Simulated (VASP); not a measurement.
**Workfunction calculation, with input and output: Al (part 2 of 2)**

Al (slab, 9 atoms in the cell); Kohn-Sham DFT of a periodic cell, LDA, VASP PAW LDA potentials, recommended, no spin polarisation (VASP 6.6.1); cutoff 520 eV, 18×18×1 k-mesh, methfessel-paxton of 0.2 eV. 

Geometry of the input (Å; fractional positions):
```
2.8178  0.0000  0.0000
1.4089  2.4403  0.0000
0.0000  0.0000  33.4059
Al 0.3333  0.3333  0.2243
Al 0.6667  0.6667  0.2937
Al 0.0000  0.0000  0.3621
Al 0.3333  0.3333  0.4312
Al 0.6667  0.6667  0.5000
Al 0.0000  0.0000  0.5688
Al 0.3333  0.3333  0.6379
Al 0.6667  0.6667  0.7063
Al 0.0000  0.0000  0.7757
```

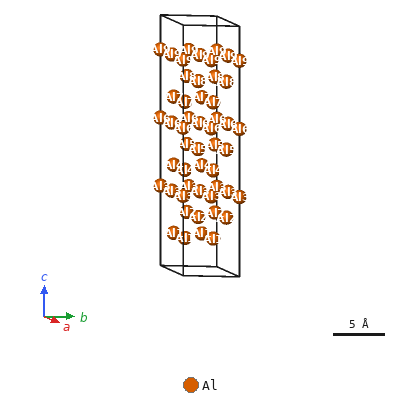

Figure 1. The structure as given in the input (spheres-only view of the 2 × 2 repeat of the cell, with the vacuum cut short, seen slightly off an axis; atoms are numbered from 1 in the order of the input).

## Parts of OUTCAR, continued
```
   k-points           NKPTS =     37   k-points in BZ     NKDIM =     37   number of bands    NBANDS=     18
   number of dos      NEDOS =    301   number of ions     NIONS =      9
   total plane-waves  NPLWV = 144000
   dimension x,y,z NGX =    24 NGY =   24 NGZ =  250
   dimension x,y,z NGXF=    48 NGYF=   48 NGZF=  500
   ions per type =               9
   NGX,Y,Z   is equivalent  to a cutoff of  14.16, 14.16, 12.44 a.u.
   NGXF,Y,Z  is equivalent  to a cutoff of  28.32, 28.32, 24.88 a.u.
 SYSTEM =  Al
   PREC   = accura    normal or accurate (medium, high low for compatibility)
   ISTART =      0    job   : 0-new  1-cont  2-samecut
   ICHARG =      2    charge: 1-file 2-atom 10-const
   ISPIN  =      1    spin polarized calculation?
   LNONCOLLINEAR =      F non collinear calculations
   LSORBIT =      F    spin-orbit coupling
   LASPH  =      T    aspherical Exc in radial PAW
   ENCUT  =  520.0 eV  38.22 Ry    6.18 a.u.   5.24  5.24 62.11*2*pi/ulx,y,z
   NELM   =    100;   NELMIN=  2; NELMDL= -5     # of ELM steps
   EDIFF  = 0.1E-05   stopping-criterion for ELM
   LREAL  =      F    real-space projection
   EDIFFG = 0.1E-04   stopping-criterion for IOM
   NSW    =      0    number of steps for IOM
   IBRION =     -1    ionic relax: 0-MD 1-quasi-New 2-CG
   NFREE  =      0    steps in history (QN), initial steepest desc. (CG)
   ISIF   =      2    stress and relaxation
   ISYM   =      2    0-nonsym 1-usesym 2-fastsym
   POTIM  = 0.5000    time-step for ionic-motion
   TEBEG  =    0.0;   TEEND  =   0.0 temperature during run
   PSTRESS=    0.0 pullay stress
   NELECT =      27.0000    total number of electrons
   NUPDOWN=      -1.0000    fix difference up-down
   EMIN   =  10.00;   EMAX   =-10.00  energy-range for DOS
   EFERMI =   0.00;   METHOD = LEGACY
   ISMEAR =     1;   SIGMA  =   0.20  broadening in eV -4-tet -1-fermi 0-gaus
   EFERMI_NEDOS =   21; number of points for ismear=-14 and -15
   IALGO  =     68    algorithm
   IMIX   =      4    mixing-type and parameters
     AMIX     =   0.40;   BMIX     =  1.00
     AMIX_MAG =   1.60;   BMIX_MAG =  1.00
  volume/ion in A,a.u.               =      25.52       172.24
  Fermi-wavevector in a.u.,A,eV,Ry     =   0.801929  1.515426  8.749768  0.643090
  Thomas-Fermi vector in A             =   1.909509
   LORBIT       =      0    0 simple, 1 ext, 2 COOP (PROOUT), +10 PAW based schemes
   GGA     = CA    functional components
   LHFCALC =     F    Hartree Fock is set to
   AEXX    =    0.0000 exact exchange contribution
   IVDW    =     0    specifies the selected vdW correction
   LEPSILON=     F    determine dielectric tensor
   LRPA    =     F    only Hartree local field effects (RPA)
 non-spin polarized calculation
 RMM-DIIS sequential band-by-band and
 Methfessel and Paxton  Order N= 1 SIGMA  =   0.20
  energy-cutoff  :      520.00
  volume of cell :      229.71
 maximum number of plane-waves:      6220
 NGX is ok and might be reduce to    24
   NGX = 11   NGY = 11   NGZ =125

 number of electron      27.0000000 magnetization

 Free energy of the ion-electron system (eV)
  ---------------------------------------------------
  ext. energy  EPLUGINS =         0.00000000
  ---------------------------------------------------
  free energy    TOTEN  =       -36.90022295 eV

  energy without entropy =      -36.90436692  energy(sigma->0) =      -36.90160427

 E-fermi :   3.5215     XC(G=0):  -7.0881

 val. band max:        3.5114512857   @ k =  -0.4444   0.2222   0.0000
 cond. band min:       3.5376277386   @ k =   0.5000   0.2222   0.0000
 fundamental gap:      0.0261764529
 Fermi energy:         3.5214715707

 k-point     1 :       0.0000    0.0000    0.0000
  band No.  band energies     occupation
      1      -7.7618      2.00000
      2      -7.5267      2.00000
      3      -7.1293      2.00000
      4      -6.5672      2.00000
      5      -5.8828      2.00000
      6      -5.0712      2.00000
      7      -4.0930      2.00000
      8      -2.9827      2.00000
      9      -1.7139      2.00000
     10      -0.5479      2.00000
     11       0.9480      2.00000
     12       2.4524      2.00000
     13       3.9765     -0.00595
     14       5.4343     -0.00000
     15       6.6590     -0.00000
     16       7.5704      0.00000
     17       7.8607      0.00000
     18       9.2456      0.00000

 k-point     2 :       0.0556    0.0000    0.0000
  band No.  band energies     occupation
      1      -7.6854      2.00000
      2      -7.4503      2.00000
      3      -7.0531      2.00000
      4      -6.4913      2.00000
      5      -5.8072      2.00000
      6      -4.9960      2.00000
      7      -4.0183      2.00000
      8      -2.9084      2.00000
      9      -1.6394      2.00000
     10      -0.4767      2.00000
     11       1.0195      2.00000
     12       2.5230      2.00000
     13       4.0461     -0.00131
     14       5.5032     -0.00000
     15       6.7293     -0.00000
     16       7.6419      0.00000
     17       7.9340      0.00000
     18       9.3105      0.00000

 k-point     3 :       0.1111    0.0000    0.0000
  band No.  band energies     occupation
      1      -7.4562      2.00000
      2      -7.2215      2.00000
      3      -6.8249      2.00000
      4      -6.2639      2.00000
      5      -5.5809      2.00000
      6      -4.7708      2.00000
      7      -3.7944      2.00000
      8      -2.6858      2.00000
      9      -1.4166      2.00000
     10      -0.2630      2.00000
     11       1.2335      2.00000
     12       2.7338      2.00000
     13       4.2529     -0.00000
     14       5.7064     -0.00000
     15       6.9359     -0.00000
     16       7.8516      0.00000
     17       8.1504      0.00000
     18       9.4682      0.00000

 k-point     4 :       0.1667    0.0000    0.0000
  band No.  band energies     occupation
      1      -7.0752      2.00000
      2      -6.8411      2.00000
      3      -6.4455      2.00000
      4      -5.8858      2.00000
      5      -5.2044      2.00000
      6      -4.3964      2.00000
      7      -3.4223      2.00000
      8      -2.3161      2.00000
      9      -1.0470      2.00000
     10       0.0925      2.00000
     11       1.5877      2.00000
     12       3.0806      2.00782
     13       4.5879     -0.00000
     14       6.0244     -0.00000
     15       7.2403     -0.00000
     16       8.1237      0.00000
     17       8.8211      0.00000
     18       9.1259      0.00000

 k-point     5 :       0.2222    0.0000    0.0000
  band No.  band energies     occupation
      1      -6.5436      2.00000
      2      -6.3103      2.00000
      3      -5.9161      2.00000
      4      -5.3583      2.00000
      5      -4.6793      2.00000
      6      -3.8742      2.00000
      7      -2.9036      2.00000
      8      -1.8013      2.00000
      9      -0.5341      2.00000
     10       0.5885      2.00000
     11       2.0759      2.00000
     12       3.5469      0.78641
     13       4.9966     -0.00000
     14       6.1913     -0.00000
     15       6.8251     -0.00000
     16       7.0088     -0.00000
     17       7.2608     -0.00000
     18       7.6790      0.00000

 [... the levels of 18 k-points are left out ...]

 k-point    24 :       0.5000    0.1111    0.0000
  band No.  band energies     occupation
      1      -2.7337      2.00000
      2      -2.5075      2.00000
      3      -2.1253      2.00000
      4      -1.5855      2.00000
      5      -0.9351      2.00000
      6      -0.2249      2.00000
      7      -0.0652      2.00000
      8       0.1123      2.00000
      9       0.4557      2.00000
     10       0.6930      2.00000
     11       0.9767      2.00000
     12       1.6075      2.00000
     13       2.1734      2.00000
     14       2.6424      2.00000
     15       3.2999      2.06599
     16       3.5011      1.17173
     17       4.2560     -0.00000
     18       4.5153     -0.00000

 [... further k-points ...]

------------------------ aborting loop because EDIFF is reached ----------------------------------------

  FORCE on cell =-STRESS in cart. coord.  units (eV):
  Direction    XX          YY          ZZ          XY          YZ          ZX
  --------------------------------------------------------------------------------------
  -------------------------------------------------------------------------------------
  Total       -1.2956167     -1.2956167      0.0666535      0.0000000      0.0000000      0.0000000
  in kB       -9.0366262     -9.0366262      0.4648927      0.0000000      0.0000000      0.0000000
  external PRESSURE =      -5.8694532 kB  Pullay stress =       0.0000000 kB

 VOLUME and BASIS-vectors are now :
 -----------------------------------------------------------------------------
  energy-cutoff  :      520.00
  volume of cell :      229.71
      direct lattice vectors                 reciprocal lattice vectors
     2.817820523  0.000000000  0.000000000     0.354884206 -0.204892492  0.000000000
     1.408910261  2.440304156  0.000000000     0.000000000  0.409784984  0.000000000
     0.000000000  0.000000000 33.405926582     0.000000000  0.000000000  0.029934808

 POSITION                                       TOTAL-FORCE (eV/Angst)
 -----------------------------------------------------------------------------------
      1.40891      0.81343      7.49389        -0.000000     -0.000000     -0.012490
      2.81782      1.62687      9.81030         0.000000     -0.000000      0.004335
      0.00000      0.00000     12.09623         0.000000     -0.000000      0.012666
      1.40891      0.81343     14.40460         0.000000      0.000000     -0.003989
      2.81782      1.62687     16.70296         0.000000      0.000000      0.000000
      0.00000      0.00000     19.00132         0.000000     -0.000000      0.003989
      1.40891      0.81343     21.30970        -0.000000     -0.000000     -0.012666
      2.81782      1.62687     23.59563        -0.000000     -0.000000     -0.004335
      0.00000      0.00000     25.91203         0.000000      0.000000      0.012490
 -----------------------------------------------------------------------------------
    total drift:                               -0.000000     -0.000000      0.000000

  FREE ENERGIE OF THE ION-ELECTRON SYSTEM (eV)
  ---------------------------------------------------
  free  energy   TOTEN  =       -36.9002229516 eV

  energy  without entropy=      -36.9043669207  energy(sigma->0) =      -36.90160427
```

## CONTCAR
```
Al
   1.00000000000000
     2.8178205230000000    0.0000000000000000    0.0000000000000000
     1.4089102615000000    2.4403041561999999    0.0000000000000000
     0.0000000000000000    0.0000000000000000   33.4059265818000029
  Al
     9
Direct
     0.3333333332999970    0.3333333332999970    0.2243282391763657
     0.6666666667000030    0.6666666667000030    0.2936693521114933
     0.0000000000000000    0.0000000000000000    0.3620982122423655
     0.3333333332999970    0.3333333332999970    0.4311990780587678
     0.6666666667000030    0.6666666667000030    0.5000000000000000
     0.0000000000000000    0.0000000000000000    0.5688009219412322
     0.3333333332999970    0.3333333332999970    0.6379017877576345
     0.6666666667000030    0.6666666667000030    0.7063306478885067
     0.0000000000000000    0.0000000000000000    0.7756717608236343

  0.00000000E+00  0.00000000E+00  0.00000000E+00
  0.00000000E+00  0.00000000E+00  0.00000000E+00
  0.00000000E+00  0.00000000E+00  0.00000000E+00
  0.00000000E+00  0.00000000E+00  0.00000000E+00
  0.00000000E+00  0.00000000E+00  0.00000000E+00
  0.00000000E+00  0.00000000E+00  0.00000000E+00
  0.00000000E+00  0.00000000E+00  0.00000000E+00
  0.00000000E+00  0.00000000E+00  0.00000000E+00
  0.00000000E+00  0.00000000E+00  0.00000000E+00
```

## Summary

- outcome: converged
- electrons treated: 27
- free energy: −36.9002 eV
- Fermi energy of the self-consistent step: 3.521 eV
- gap on the k-point mesh: none (metallic)
- largest force (length of the vector): 0.013 eV/Å
- wall time: 54 s (CPU time 7.1 min)
- peak memory: 0.34 GiB

Hardware used: 8 MPI ranks of Intel Xeon Platinum 8488C (Sapphire Rapids). The host was shared with other jobs.

Follow-up:

The output of the VASP run above holds a warning:

```
Your highest band is occupied at some k-points! Unless you are
performing a calculation for an insulator or semiconductor, without
unoccupied bands, you have included TOO FEW BANDS!! Please increase
the parameter NBANDS in file INCAR to ensure that the highest band
is unoccupied at all k-points. It is always recommended to include
a few unoccupied bands to accelerate the convergence of
molecular-dynamics runs (even for insulators or semiconductors),
since the presence of unoccupied bands improves wavefunction
prediction and helps to suppress 'band-crossings'.
```

With 18 bands the highest one wasn't always empty. A run without an empty band can't tell whether further states should be occupied, and if they should, its results are off.

The run was repeated with this line in the INCAR, all else as before:

```
NBANDS = 26
```

The warning no longer appears.

|  | first run | second run |
| --- | --- | --- |
| energy per atom, σ → 0 (eV) | -4.1002 | -4.1002 |
| pressure (GPa) | -0.59 | -0.59 |
| largest force on an atom (eV/Å) | 0.013 | 0.018 |

Here the changes are small in absolute terms, which could only be known by checking.

Both runs used VASP 6.6.1, the later one in a build with local bug fixes. The second took 289 s on one core of an Intel Xeon 6975P-C, on a shared host.

The run was launched with:

```sh
cat potpaw_LDA.64/Al/POTCAR > POTCAR
mpirun -np 8 vasp_std > vasp.out
```
